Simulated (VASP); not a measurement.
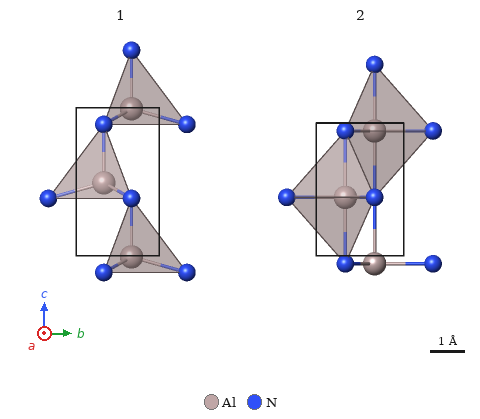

Two geometries of solid AlN (set up in P6_3mc), drawn at one scale. One is the start of a relaxation, the other its converged end. A polyhedral model of the cell of the calculation, seen along the a axis.

The calculation used Kohn-Sham DFT of a periodic cell, PBE, VASP PAW PBE potentials, recommended in VASP. Set-up: plane-wave cutoff 200 eV; k-point mesh 12 × 12 × 6; occupations gaussian; smearing width 0.02 eV; no spin polarisation.

Q: Which one is relaxed?

A: Structure 2 is the relaxed one. The run lets cell and atoms move. The largest moves relative to the cell, 0.21 Å, are those of Al and N atoms. By element the largest moves are Al 0.21 Å, N 0.21 Å. The drawn cell changes at constant volume: a = b 2.835 → 2.993 Å (+5.6 %), c 4.376 → 3.925 Å (−10.3 %). Among the contacts that change: Al–N 2.651 → 1.962 Å, Al–N 1.725 → 1.963 Å, Al–N 1.701 → 1.728 Å. New near contacts form: Al–N (2.65 → 1.96 Å). Among the angles between lasting bonds that change: N–Al–N 105.8° → 90.0°, Al–N–Al 105.8° → 90.0°, Al–N–Al 112.9° → 120.0°. The space group (tolerance 0.01 Å) goes from P6_3mc (No. 186) to P6_3/mmc (No. 194). After 17 geometry steps the energy has fallen by 0.223 eV per cell of the calculation. The largest force component goes from 0.11 to 0.00098 eV/Å. The pressure goes from 17.54 to −9.32 GPa.

The PBE cell relaxation behind this (4 atoms in its input) took 45 s of wall time on one MPI rank of Intel Xeon 6975P-C (Granite Rapids). Launch command: `mpirun -np 1 vasp_std > vasp.out`. The host was shared with other jobs.

Follow-up:

A setting needs another look in the VASP run above. ENCUT = 200 eV lies below the default cutoff (ENMAX) of the N potential. An incomplete basis shows most in the stress, where it acts as a false pressure (Pulay stress), and so also in a relaxed cell. The usual choice for stresses is about 1.3 times the largest ENMAX.

The run was repeated with this line in the INCAR, and nothing else changed:

```
ENCUT = 520
```

|  | first run | second run |
| --- | --- | --- |
| volume per atom, which ISIF = 4 holds fixed (Å³) | 7.61 | 7.61 |
| relaxed length of the first cell vector (Å) | 2.993 | 3.054 |
| relaxed length of the third cell vector (Å) | 3.925 | 3.770 |
| gap on the k mesh (eV) | 4.12 | 4.61 |

With the change the gap rises by 0.49 eV and the third cell vector shrinks by 0.155 Å (3.9 %). As far as this setting goes, the second run's values are the better ones. But the second run ends far from its input cell, whose plane waves it kept, so it should be relaxed again from there. The other settings and the input cell are as before, and weren't tested. The table's cell vectors are those of the input file, which needn't be the axes named or drawn above.

Both runs used VASP 6.6.1, the later one in a build with local bug fixes that don't change this comparison. The second took 5.1 min on one core of an Intel Xeon 6975P-C, on a shared host.
